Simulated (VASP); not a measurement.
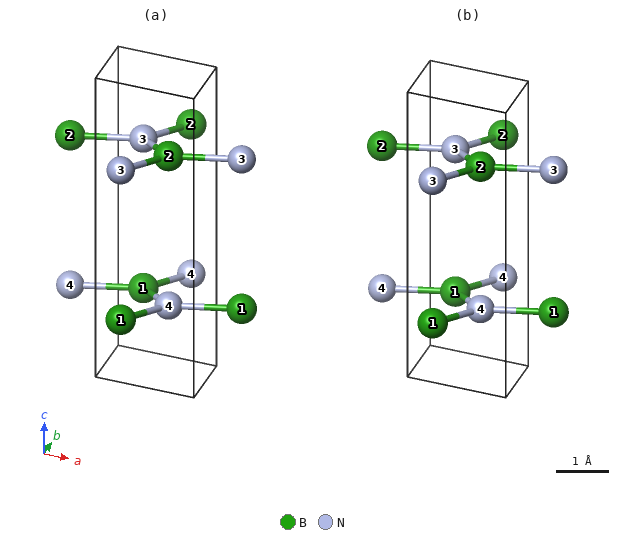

The structure of solid BN (set up in P6_3/mmc) before (left) and after (right) a relaxation, at one scale.

A ball-and-stick model of the cell of the calculation, seen slightly off an axis.

The run lets cell and atoms move.

Method: Kohn-Sham DFT of a periodic cell, PBE with D3(BJ), VASP PAW PBE potentials, recommended (VASP).

The input:
```
  PREC = Accurate
  ENCUT = 350
  EDIFF = 1E-7
  ISMEAR = 0
  SIGMA = 0.02
  LREAL = F
  LASPH = T
  NELM = 100
  ALGO = Fast
  ISIF = 3
  LWAVE = F
  LCHARG = F
  GGA = PE
  IVDW = 12
  IBRION = 2
  NSW = 80
  EDIFFG = -0.002
```

Command:
```bash
cat potpaw_PBE.64/B/POTCAR potpaw_PBE.64/N/POTCAR > POTCAR
mpirun -np 1 vasp_std > vasp.out
```

Q: What changed between the two?

A: The energy falls by 10.7 meV per atom in 7 geometry steps. All forces vanish by symmetry, so only the cell relaxes. Pressure: −4.74 GPa at the start and 0.02 GPa at the end. No atom moves by more than 0.005 Å relative to the cell. Cell: a = b 2.489 → 2.487 Å (−0.1 %), c 5.972 → 5.690 Å (−4.7 %). Volume −4.9 %. The space group stays P6_3/mmc (No. 194). It ran on 1 thread of Intel(R) Xeon(R) 6975P-C (Granite Rapids), with other jobs on the host.

The PBE+D3(BJ) cell relaxation behind this (4 atoms in its input) took 33 s on one MPI rank of Intel Xeon 6975P-C (Granite Rapids). The machine was shared with other jobs, which can slow a run.

A closer look at the VASP input:

There is a fault in the input of the VASP run above. ENCUT = 350 eV lies below the default cutoff (ENMAX) of the N potential. An incomplete basis shows most in the stress, where it acts as a false pressure (Pulay stress), and so also in a relaxed cell. The usual choice for stresses is about 1.3 times the largest ENMAX.

So the calculation was run again with this line in the INCAR, all else as before:

```
ENCUT = 520
```

|  | first run | second run |
| --- | --- | --- |
| relaxed volume per atom (Å³) | 7.62 | 8.78 |
| relaxed length of the first cell vector (Å) | 2.487 | 2.506 |
| relaxed length of the third cell vector (Å) | 5.690 | 6.455 |
| gap on the k mesh (eV) | 4.07 | 4.23 |

With the change the relaxed volume per atom grows by 1.16 Å³ (15 %) and the gap rises by 0.16 eV. As far as this setting goes, the second run's values are the better ones. But the second run ends far from its input cell, whose plane waves it kept, so it should be relaxed again from there. The other settings and the input cell are as before, and weren't tested.

Both runs used VASP 6.6.1, the later one in a build with local bug fixes that don't change this comparison. The second took 125 s on one core of an Intel Xeon 6975P-C, on a shared host.
